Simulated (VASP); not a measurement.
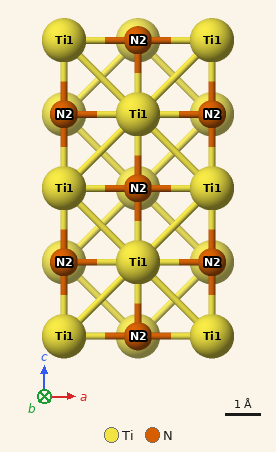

Solid TiN (set up in Fm-3m), before the relaxation. A ball-and-stick model of the conventional cell (4 times the calculation's cell), repeated 1 × 1 × 2 with one cell outlined, seen along the b axis. Lengths and directions refer to the drawn axes.

The run lets cell and atoms move.

All numbers below come from Kohn-Sham DFT of a periodic cell, PBE, VASP PAW PBE potentials, recommended (VASP 6.6.1).

The input:
```
SYSTEM = TiN
PREC = Accurate
ENCUT = 200
EDIFF = 1E-7
ISMEAR = 0
SIGMA = 0.02
LREAL = .False.
LASPH = .True.
NELM = 100
ALGO = Fast
ISIF = 3
LWAVE = .False.
LCHARG = .False.
GGA = PE
IBRION = 2
NSW = 80
EDIFFG = -0.002
```

Command:
```bash
cat potpaw_PBE.64/Ti_sv/POTCAR potpaw_PBE.64/N/POTCAR > POTCAR
mpirun -np 1 vasp_std > vasp.out
```

The structure:
```xyz
2
Lattice="0.0000 2.1190 2.1190 2.1190 0.0000 2.1190 2.1190 2.1190 0.0000" Properties=species:S:1:pos:R:3 pbc="T T T"
Ti    0.0000    0.0000    0.0000
N     2.1190    2.1190    2.1190
```

Q: Where does the relaxation end?

A: No atom moves by more than 0.005 Å relative to the cell. Cell: a = b = c 4.238 → 3.990 Å (−5.9 %). Volume −16.6 %. Near-neighbour distances that change, for instance: Ti1–Ti1 2.997 → 2.821 Å, Ti1–N2 2.119 → 1.995 Å. The space group stays Fm-3m (No. 225). Over 11 geometry steps the energy falls by 570 meV per atom. All forces vanish by symmetry, so only the cell relaxes. The pressure goes from −105.01 to 0.00 GPa. At step 1 the optimiser overshot: the energy rose above the start, and later steps came back. The volume changes by over a tenth within one run on a fixed set of plane waves, so the end point should be relaxed again from the new cell.

The end point in the same view:

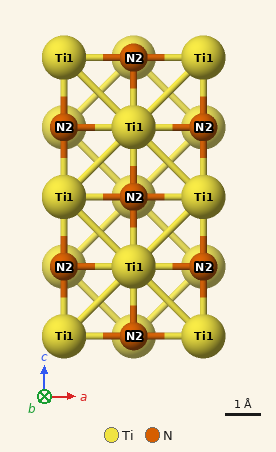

The PBE cell relaxation behind this (2 atoms in its input) took 3 min of wall time on one MPI rank of AMD EPYC 7R13 (Zen 3). The host was shared, so the time is rough.

A second look at the settings:

A setting needs another look in the VASP run above. ENCUT = 200 eV lies below the default cutoff (ENMAX) of the N potential. An incomplete basis shows most in the stress, where it acts as a false pressure (Pulay stress), and so also in a relaxed cell. The usual choice for stresses is about 1.3 times the largest ENMAX.

The run was repeated with this line in the INCAR, all else as before:

```
ENCUT = 520
```

|  | first run | second run |
| --- | --- | --- |
| relaxed volume per atom (Å³) | 7.94 | 9.59 |
| relaxed length of the first cell vector (Å) | 2.821 | 3.005 |

With the change the relaxed volume per atom grows by 1.65 Å³ (21 %). As far as this setting goes, the second run's values are the better ones. The other settings and the input cell are as before, and weren't tested. The table's cell vectors are those of the input file, which needn't be the axes named or drawn above.

Both runs used VASP 6.6.1, the later one in a build with local bug fixes that don't change this comparison. The second took 77 s on one core of an Intel Xeon 6975P-C, on a shared host.
